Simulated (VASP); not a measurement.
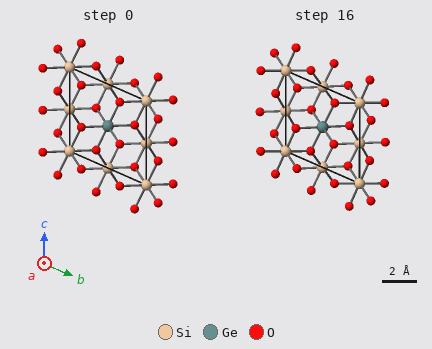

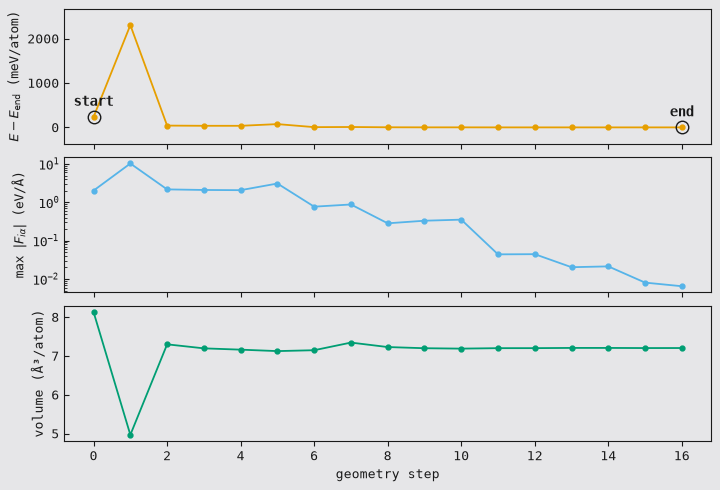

First and last geometry of a relaxation of a crystal of Si₃GeO₈ (a generated structure, set up in C2/m), with the history of the run. Style: ball-and-stick. Shown: the cell of the calculation, along the a axis.

The run lets cell and atoms move.

The calculation used VASP 6.6.1, Kohn-Sham DFT of a periodic cell, LDA, VASP PAW LDA potentials, recommended.

Input file:
```
  ALGO = Normal
  EDIFF = 1E-6
  EDIFFG = -0.01
  ENCUT = 300
  IBRION = 2
  ISIF = 3
  ISMEAR = 0
  KPAR = 4
  LASPH = T
  LCHARG = F
  LREAL = F
  LWAVE = F
  NELM = 100
  NSW = 40
  PREC = Accurate
  SIGMA = 0.02
```

Run as
```bash
cat potpaw_LDA.64/Si/POTCAR potpaw_LDA.64/Ge_d/POTCAR potpaw_LDA.64/O/POTCAR > POTCAR
mpirun -np 4 vasp_std > vasp.out
```

### Did the run converge, and what did it change?

It converged. The energy falls by 237 meV per atom in 16 geometry steps. The largest force component goes from 2 to 0.0065 eV/Å. The pressure goes from −61.85 to 0.04 GPa. The largest moves relative to the cell, 0.080 Å, are those of O atoms. Si and Ge stay in place. The drawn cell changes as follows: a 4.214 → 4.042 Å (−4.1 %), b = c 5.030 → 4.828 Å (−4.0 %), α 113.8° → 113.4°, β 90.0° → 90.2°, γ 90.0° → 89.8°; the volume changes by −11.4 %. Some distances before and after: O–Si 1.822 → 1.701 Å, O–Si 1.822 → 1.730 Å, O–Si 1.796 → 1.705 Å, O–Si 1.796 → 1.743 Å. Bond angles that change, for instance: O–Si–O 99.8° → 95.1°, O–Si–O 80.2° → 84.9°, Si–O–Si 130.1° → 134.7°. The space group stays C2/m (No. 12). At step 1 the optimiser overshot: the energy rose above the start, and later steps came back. The volume changes by over a tenth within one run on a fixed set of plane waves, so the end point should be relaxed again from the new cell.

```
step  E − E(0), meV/atom  largest force component, eV/Å  pressure, GPa  volume, Å³/atom
   0                0.00                         2.0265         -61.85            8.129
   1             2068.37                        10.2975         407.82            4.967
   2             -196.28                         2.1747          -4.51            7.299
   3             -201.00                         2.1004           4.28            7.195
   4             -201.26                         2.0755           7.23            7.161
   5             -162.91                         3.0945           8.45            7.124
   6             -231.17                         0.7706           5.66            7.147
   7             -228.18                         0.8790         -11.93            7.344
   8             -234.45                         0.2836          -1.98            7.229
   9             -235.90                         0.3314           0.56            7.198
  10             -236.00                         0.3536           1.44            7.188
  11             -236.75                         0.0440           0.27            7.200
  12             -236.75                         0.0444           0.24            7.200
  13             -236.78                         0.0203          -0.21            7.206
  14             -236.78                         0.0214          -0.20            7.206
  15             -236.79                         0.0081           0.15            7.203
  16             -236.79                         0.0065           0.04            7.203
```

Timing: the LDA cell relaxation behind this (12 atoms in its input) took 1.9 min on 4 MPI ranks of Intel Xeon Platinum 8488C (Sapphire Rapids). The host was shared with other jobs.

Checking the settings:

There is a fault in the input of the VASP run above. ENCUT = 300 eV lies below the default cutoff (ENMAX) of the O potential. An incomplete basis shows most in the stress, where it acts as a false pressure (Pulay stress), and so also in a relaxed cell. The usual choice for stresses is about 1.3 times the largest ENMAX.

So the calculation was run again with this line in the INCAR, all else as before:

```
ENCUT = 520
```

|  | first run | second run |
| --- | --- | --- |
| relaxed volume per atom (Å³) | 7.20 | 8.05 |
| relaxed length of the first cell vector (Å) | 4.042 | 4.216 |
| relaxed length of the second cell vector (Å) | 4.828 | 5.011 |
| relaxed length of the third cell vector (Å) | 4.828 | 5.011 |
| gap on the k mesh (eV) | 5.49 | 4.13 |

With the change the gap falls by 1.36 eV and the relaxed volume per atom grows by 0.85 Å³ (12 %). As far as this setting goes, the second run's values are the better ones. The other settings and the input cell are as before, and weren't tested. The table's cell vectors are those of the input file, which needn't be the axes named or drawn above.

Both runs used VASP 6.6.1, the later one in a build with local bug fixes that don't change this comparison. The second took 12 min on one core of an Intel Xeon Platinum 8375C, on a shared host.
